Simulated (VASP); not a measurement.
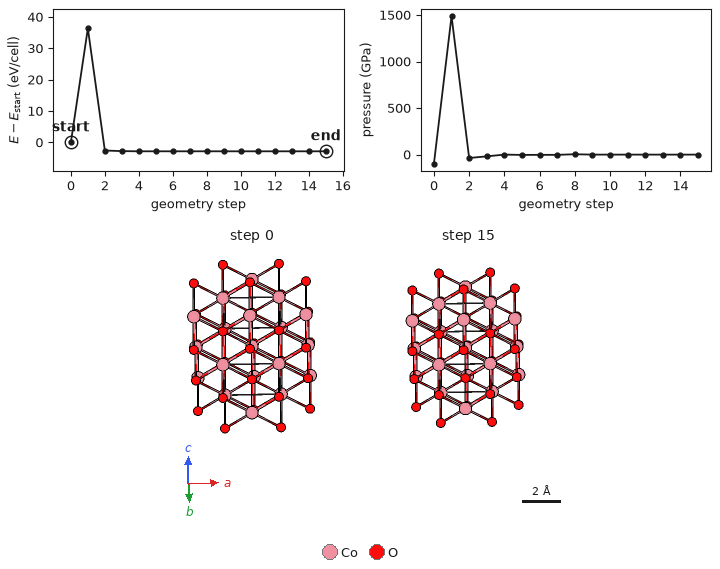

First and last geometry of a relaxation of a crystal of CoO (set up in Fm-3m), with the history of the run. Style: ball-and-stick. Shown: the cell of the calculation, from a free direction.

The run lets cell and atoms move.

Level of theory: VASP 6.6.1, Kohn-Sham DFT of a periodic cell, PBE, VASP PAW PBE potentials, recommended.

Input file:
```
PREC = Accurate
ENCUT = 250
EDIFF = 1E-7
ISMEAR = 0
SIGMA = 0.02
LREAL = False
LASPH = True
NELM = 150
ALGO = Normal
ISIF = 3
LWAVE = False
LCHARG = False
ISPIN = 2
MAGMOM = 3 -3 0 0
LORBIT = 11
LMAXMIX = 4
GGA = PE
IBRION = 2
NSW = 80
EDIFFG = -0.002
```

Run as
```bash
cat potpaw_PBE.64/Co/POTCAR potpaw_PBE.64/O/POTCAR > POTCAR
mpirun -np 1 vasp_std > vasp.out
```

Did the run converge, and what did it change?

Answer. It converged. The energy falls by 2.840 eV per cell of the calculation in 15 geometry steps. All forces vanish by symmetry, so only the cell relaxes. The pressure goes from −96.50 to −0.03 GPa. The atoms keep their places relative to the cell (all moves are under 0.005 Å). The drawn cell changes as follows: a = b 3.014 → 2.755 Å (−8.6 %), c 4.263 → 3.891 Å (−8.7 %); the volume changes by −23.7 %. Among the contacts that change: Co–O 2.131 → 1.946 Å. The space group stays Fm-3m (No. 225). At step 1 the optimiser overshot: the energy rose above the start, and the next steps came back. The volume changes by over a tenth within one run on a fixed set of plane waves, so the end point should be relaxed again from the new cell.

| step | E − E(0), meV/atom | pressure, GPa | volume, Å³/atom |
| --- | --- | --- | --- |
| 0 | 0.00 | -96.50 | 9.684 |
| 1 | 9086.59 | 1488.13 | 3.593 |
| 2 | -646.82 | -36.25 | 7.917 |
| 3 | -694.35 | -18.67 | 7.641 |
| 4 | -709.53 | 0.17 | 7.382 |
| 5 | -709.17 | -3.08 | 7.424 |
| 6 | -709.72 | -2.45 | 7.416 |
| 7 | -709.77 | -2.60 | 7.418 |
| 8 | -709.39 | 4.14 | 7.332 |
| 9 | -710.05 | 0.02 | 7.384 |
| 10 | -710.05 | -0.04 | 7.385 |
| 11 | -710.05 | -0.04 | 7.385 |
| 12 | -710.05 | -0.04 | 7.385 |
| 13 | -710.05 | -0.04 | 7.385 |
| 14 | -710.05 | -0.04 | 7.385 |
| 15 | -710.05 | -0.03 | 7.385 |

The PBE cell relaxation behind this (4 atoms in its input) took 3.1 min on one MPI rank of Intel Xeon 6975P-C (Granite Rapids). The host was shared, so the time is rough.

Follow-up:

There is a fault in the input of the VASP run above. ENCUT = 250 eV lies below the default cutoff (ENMAX) of the O potential. An incomplete basis shows most in the stress, where it acts as a false pressure (Pulay stress), and so also in a relaxed cell. The usual choice for stresses is about 1.3 times the largest ENMAX.

So the calculation was run again with this line in the INCAR, all else as before:

```
ENCUT = 520
```

|  | first run | second run |
| --- | --- | --- |
| relaxed volume per atom (Å³) | 7.38 | 9.56 |
| relaxed length of the first cell vector (Å) | 2.755 | 2.911 |
| relaxed length of the third cell vector (Å) | 3.891 | 4.510 |

With the change the relaxed volume per atom grows by 2.18 Å³ (30 %). As far as this setting goes, the second run's values are the better ones. But the second run ends far from its input cell, whose plane waves it kept, so it should be relaxed again from there. The other settings and the input cell are as before, and weren't tested. The table's cell vectors are those of the input file, which needn't be the axes named or drawn above.

Both runs used VASP 6.6.1, the later one in a build with local bug fixes that don't change this comparison. The second took 9.2 min on one core of an Intel Xeon 6975P-C, on a shared host.
